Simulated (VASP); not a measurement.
**Run report: AlAs, workfunction calculation (part 2 of 2)**

AlAs (slab, 14 atoms in the cell); Kohn-Sham DFT of a periodic cell, PBEsol, VASP PAW PBE potentials, recommended, no spin polarisation (VASP 6.6.1); cutoff 520 eV, 4×6×1 k-mesh, Gaussian smearing of 0.05 eV. The structure derives from an entry of the Crystallography Open Database.

Geometry of the input (Å; fractional positions):
```
5.6608  0.0000  0.0000
0.0000  4.0028  0.0000
0.0000  0.0000  17.0084
Al 0.5000  0.5000  0.1470
Al 0.0000  0.0000  0.2647
Al 0.5000  0.5000  0.3823
Al 0.0000  0.0000  0.5000
Al 0.5000  0.5000  0.6177
Al 0.0000  1.0000  0.7353
Al 0.5000  0.5000  0.8530
As 0.7500  0.0000  0.1470
As 0.2500  0.5000  0.2647
As 0.7500  0.0000  0.3823
As 0.2500  0.5000  0.5000
As 0.7500  0.0000  0.6177
As 0.2500  0.5000  0.7353
As 0.7500  0.0000  0.8530
```

Parts of OUTCAR, continued:
```
 k-point     1 :       0.0000    0.0000    0.0000
  band No.  band energies     occupation
      1      -9.5193      2.00000
      2      -9.1601      2.00000
      3      -8.6577      2.00000
      4      -8.0254      2.00000
      5      -7.7090      2.00000
      6      -7.4532      2.00000
      7      -7.4203      2.00000
      8      -3.1038      2.00000
      9      -2.8533      2.00000
     10      -2.5403      2.00000
     11      -2.0338      2.00000
     12      -1.0167      2.00000
     13      -0.9790      2.00000
     14      -0.8962      2.00000
     15      -0.2628      2.00000
     16      -0.0731      2.00000
     17       0.1779      2.00000
     18       0.4052      2.00000
     19       0.5137      2.00000
     20       0.9753      2.00000
     21       0.9784      2.00000
     22       1.3151      2.00000
     23       1.5632      2.00000
     24       1.9691      2.00000
     25       2.2323      2.00000
     26       2.2682      2.00000
     27       2.2708      2.00000
     28       2.4360      2.00000
     29       2.9124      0.00000
     30       3.8451      0.00000
     31       3.9312      0.00000
     32       4.5018      0.00000
     33       4.8800      0.00000
     34       5.1033      0.00000
     35       5.2867      0.00000
     36       5.7123      0.00000

 k-point     2 :       0.2500    0.0000    0.0000
  band No.  band energies     occupation
      1      -9.3222      2.00000
      2      -8.9887      2.00000
      3      -8.5484      2.00000
      4      -8.0748      2.00000
      5      -8.0466      2.00000
      6      -7.6255      2.00000
      7      -7.6200      2.00000
      8      -2.8800      2.00000
      9      -2.8781      2.00000
     10      -2.5082      2.00000
     11      -2.3735      2.00000
     12      -1.7381      2.00000
     13      -0.6130      2.00000
     14      -0.2128      2.00000
     15      -0.1948      2.00000
     16       0.2635      2.00000
     17       0.3873      2.00000
     18       0.4776      2.00000
     19       0.6959      2.00000
     20       0.9818      2.00000
     21       1.1002      2.00000
     22       1.4848      2.00000
     23       1.5664      2.00000
     24       1.7436      2.00000
     25       1.9212      2.00000
     26       1.9458      2.00000
     27       2.0568      2.00000
     28       2.4119      2.00000
     29       3.3130      0.00000
     30       3.7839      0.00000
     31       4.2732      0.00000
     32       4.8228      0.00000
     33       5.0410      0.00000
     34       5.1532      0.00000
     35       5.1560      0.00000
     36       5.3508      0.00000

 k-point     3 :       0.5000    0.0000    0.0000
  band No.  band energies     occupation
      1      -8.8479      2.00000
      2      -8.6855      2.00000
      3      -8.6337      2.00000
      4      -8.3896      2.00000
      5      -8.3874      2.00000
      6      -7.7899      2.00000
      7      -7.7382      2.00000
      8      -3.1379      2.00000
      9      -2.9481      2.00000
     10      -2.4059      2.00000
     11      -2.0732      2.00000
     12      -1.3795      2.00000
     13      -1.3053      2.00000
     14      -0.9307      2.00000
     15       0.8224      2.00000
     16       0.8646      2.00000
     17       0.9216      2.00000
     18       0.9816      2.00000
     19       1.0352      2.00000
     20       1.1088      2.00000
     21       1.2054      2.00000
     22       1.2196      2.00000
     23       1.2744      2.00000
     24       1.2971      2.00000
     25       1.6918      2.00000
     26       1.7359      2.00000
     27       2.0393      2.00000
     28       2.3463      2.00000
     29       3.0776      0.00000
     30       3.6223      0.00000
     31       4.7245      0.00000
     32       4.8601      0.00000
     33       4.9782      0.00000
     34       5.2386      0.00000
     35       5.3369      0.00000
     36       5.4731      0.00000

 k-point     4 :       0.0000    0.1667    0.0000
  band No.  band energies     occupation
      1      -9.3402      2.00000
      2      -8.9887      2.00000
      3      -8.5031      2.00000
      4      -7.9064      2.00000
      5      -7.6697      2.00000
      6      -7.3755      2.00000
      7      -7.3525      2.00000
      8      -2.9854      2.00000
      9      -2.7935      2.00000
     10      -2.5624      2.00000
     11      -2.1175      2.00000
     12      -1.1635      2.00000
     13      -0.8526      2.00000
     14      -0.7639      2.00000
     15      -0.6431      2.00000
     16      -0.2692      2.00000
     17      -0.0975      2.00000
     18       0.0392      2.00000
     19       0.0524      2.00000
     20       0.2197      2.00000
     21       0.6910      2.00000
     22       0.7672      2.00000
     23       0.9036      2.00000
     24       1.1514      2.00000
     25       1.3221      2.00000
     26       1.5234      2.00000
     27       2.0834      2.00000
     28       2.4083      2.00000
     29       3.2537      0.00000
     30       3.9438      0.00000
     31       4.7195      0.00000
     32       5.4954      0.00000
     33       5.5140      0.00000
     34       5.9049      0.00000
     35       5.9209      0.00000
     36       6.0190      0.00000

 k-point     5 :       0.2500    0.1667    0.0000
  band No.  band energies     occupation
      1      -9.1532      2.00000
      2      -8.8274      2.00000
      3      -8.4040      2.00000
      4      -7.9753      2.00000
      5      -7.9677      2.00000
      6      -7.5117      2.00000
      7      -7.5050      2.00000
      8      -2.7963      2.00000
      9      -2.7893      2.00000
     10      -2.5603      2.00000
     11      -2.3516      2.00000
     12      -1.7450      2.00000
     13      -0.8205      2.00000
     14      -0.5628      2.00000
     15      -0.5099      2.00000
     16      -0.3809      2.00000
     17      -0.2041      2.00000
     18       0.2024      2.00000
     19       0.3804      2.00000
     20       0.4350      2.00000
     21       0.7584      2.00000
     22       0.8004      2.00000
     23       0.8442      2.00000
     24       1.1059      2.00000
     25       1.4805      2.00000
     26       1.6454      2.00000
     27       2.1463      2.00000
     28       2.4937      2.00000
     29       3.2633      0.00000
     30       3.8112      0.00000
     31       5.0171      0.00000
     32       5.4124      0.00000
     33       5.4734      0.00000
     34       5.8115      0.00000
     35       6.1804      0.00000
     36       6.2076      0.00000

 [... the levels of 6 k-points are left out ...]

 k-point    12 :       0.5000    0.5000    0.0000
  band No.  band energies     occupation
      1      -8.2185      2.00000
      2      -8.0371      2.00000
      3      -8.0279      2.00000
      4      -7.8019      2.00000
      5      -7.7640      2.00000
      6      -7.1153      2.00000
      7      -7.0788      2.00000
      8      -3.2588      2.00000
      9      -3.2302      2.00000
     10      -2.9814      2.00000
     11      -2.9686      2.00000
     12      -2.8010      2.00000
     13      -2.5953      2.00000
     14      -2.5853      2.00000
     15      -0.8370      2.00000
     16      -0.8073      2.00000
     17      -0.6653      2.00000
     18      -0.4601      2.00000
     19       0.0541      2.00000
     20       0.1642      2.00000
     21       0.2330      2.00000
     22       0.3260      2.00000
     23       0.8456      2.00000
     24       1.0054      2.00000
     25       1.1852      2.00000
     26       1.2113      2.00000
     27       2.0081      2.00000
     28       2.5112      2.00000
     29       2.8437      0.00000
     30       3.5664      0.00000
     31       5.0515      0.00000
     32       5.2461      0.00000
     33       5.9690      0.00000
     34       6.2702      0.00000
     35       6.3930      0.00000
     36       6.5981      0.00000

------------------------ aborting loop because EDIFF is reached ----------------------------------------

  FORCE on cell =-STRESS in cart. coord.  units (eV):
  Direction    XX          YY          ZZ          XY          YZ          ZX
  --------------------------------------------------------------------------------------
  -------------------------------------------------------------------------------------
  Total       -2.2960162     -1.3780806      1.8131784      0.0000000      0.0000000      0.0000000
  in kB       -9.5451380     -5.7290403      7.5378551      0.0000000      0.0000000      0.0000000
  external PRESSURE =      -2.5787744 kB  Pullay stress =       0.0000000 kB

 VOLUME and BASIS-vectors are now :
 -----------------------------------------------------------------------------
  energy-cutoff  :      520.00
  volume of cell :      385.39
      direct lattice vectors                 reciprocal lattice vectors
     5.660800000  0.000000000  0.000000000     0.176653477  0.000000000  0.000000000
     0.000000000  4.002790067  0.000000000     0.000000000  0.249825742  0.000000000
     0.000000000  0.000000000 17.008370202     0.000000000  0.000000000  0.058794581

 POSITION                                       TOTAL-FORCE (eV/Angst)
 -----------------------------------------------------------------------------------
      2.83040      2.00140      2.50000         1.151348      0.000000      1.344356
      0.00000      0.00000      4.50140        -0.405075     -0.000000      0.133225
      2.83040      2.00140      6.50279         0.312217     -0.000000      0.102921
      0.00000      0.00000      8.50419        -0.187387     -0.000000      0.000000
      2.83040      2.00140     10.50558         0.312217      0.000000     -0.102921
      0.00000      0.00000     12.50698        -0.405075     -0.000000     -0.133225
      2.83040      2.00140     14.50837         1.151348      0.000000     -1.344356
      4.24560      0.00000      2.50000        -0.378490     -0.000000     -1.249569
      1.41520      2.00140      4.50140        -0.549246     -0.000000     -0.482129
      4.24560      0.00000      6.50279         0.016292     -0.000000      0.070910
      1.41520      2.00140      8.50419        -0.106704     -0.000000      0.000000
      4.24560      0.00000     10.50558         0.016292     -0.000000     -0.070910
      1.41520      2.00140     12.50698        -0.549246     -0.000000      0.482129
      4.24560      0.00000     14.50837        -0.378490     -0.000000      1.249569
 -----------------------------------------------------------------------------------
    total drift:                                0.000208     -0.000000     -0.000000

  FREE ENERGIE OF THE ION-ELECTRON SYSTEM (eV)
  ---------------------------------------------------
  free  energy   TOTEN  =       -66.6188600419 eV

  energy  without entropy=      -66.6188599917  energy(sigma->0) =      -66.61886002
```

CONTCAR:
```
AlAs
   1.00000000000000
     5.6608000000000001    0.0000000000000000    0.0000000000000000
     0.0000000000000000    4.0027900670000003    0.0000000000000000
     0.0000000000000000    0.0000000000000000   17.0083702023999983
  Al              As
     7     7
Direct
     0.5000000000000000    0.5000000000000000    0.1469864525999967
     0.0000000000000000    0.0000000000000000    0.2646576349999989
     0.5000000000000000    0.5000000000000000    0.3823288175000030
     0.0000000000000000    0.0000000000000000    0.5000000000000000
     0.5000000000000000    0.5000000000000000    0.6176711824999970
     0.0000000000000000    0.0000000000000000    0.7353423650000011
     0.5000000000000000    0.5000000000000000    0.8530135474000033
     0.7500000000000000    0.0000000000000000    0.1469864525999967
     0.2500000000000000    0.5000000000000000    0.2646576349999989
     0.7500000000000000    0.0000000000000000    0.3823288175000030
     0.2500000000000000    0.5000000000000000    0.5000000000000000
     0.7500000000000000    0.0000000000000000    0.6176711824999970
     0.2500000000000000    0.5000000000000000    0.7353423650000011
     0.7500000000000000    0.0000000000000000    0.8530135474000033

  0.00000000E+00  0.00000000E+00  0.00000000E+00
  0.00000000E+00  0.00000000E+00  0.00000000E+00
  0.00000000E+00  0.00000000E+00  0.00000000E+00
  0.00000000E+00  0.00000000E+00  0.00000000E+00
  0.00000000E+00  0.00000000E+00  0.00000000E+00
  0.00000000E+00  0.00000000E+00  0.00000000E+00
  0.00000000E+00  0.00000000E+00  0.00000000E+00
  0.00000000E+00  0.00000000E+00  0.00000000E+00
  0.00000000E+00  0.00000000E+00  0.00000000E+00
  0.00000000E+00  0.00000000E+00  0.00000000E+00
  0.00000000E+00  0.00000000E+00  0.00000000E+00
  0.00000000E+00  0.00000000E+00  0.00000000E+00
  0.00000000E+00  0.00000000E+00  0.00000000E+00
  0.00000000E+00  0.00000000E+00  0.00000000E+00
```

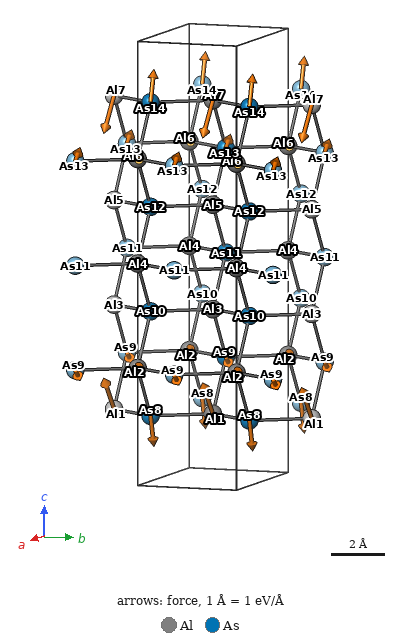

**Figure 1.** Forces on the atoms as orange arrows (ball-and-stick view of the cell of the calculation, seen slightly off an axis; neighbours outside the cell are drawn fainter; atoms are numbered from 1 in the order of the input); the smallest are left out. The largest act on Al1, Al7 (1.77 eV/Å); As8, As14 (1.31 eV/Å); As9, As13 (0.73 eV/Å). The geometry is not a stationary point of this energy.

The VASP run behind this took 62 s of wall time on 8 MPI ranks of AMD EPYC 7R13 (Zen 3). Launch command: `mpirun -np 8 vasp_std > vasp.out`. The host was shared with other jobs, which can slow a run.

Follow-up:

There is a warning in the output of the VASP run above:

```
The minimum charge density times volume of the cell along the axis
of the dipole correction is larger 1E-1, which could mean that your
workfunction is not accurate as there is no field free region in
your cell. Please consider either increasing the size of your cell
along the dipole correction (vacuum dimension) or perhaps
increasing the precision of your calculation.
```

The vacuum is too thin. The density hasn't died away where the dipole correction puts its step in the potential, so the correction isn't reliable.

The run was repeated with 8 Å more vacuum around the slab, and nothing else changed.

The warning no longer appears.

|  | first run | second run |
| --- | --- | --- |
| gap on the k mesh (eV) | 0.33 | 0.62 |
| energy per atom, σ → 0 (eV) | -4.7585 | -4.7628 |
| largest force on an atom (eV/Å) | 1.770 | 1.749 |

With the change the gap rises by 0.29 eV and the energy per atom falls by 0.0043 eV. As far as this setting goes, the second run's values are the better ones. The other settings are as before, and weren't tested. A separate warning, that VASP found no points to average the vacuum level over, does appear in the second run's output, so the level should be checked against the potential.

Both runs used VASP 6.6.1, the later one in a build with local bug fixes that don't change this comparison. The second took 7.3 min on one core of an Intel Xeon Platinum 8375C, on a shared host.
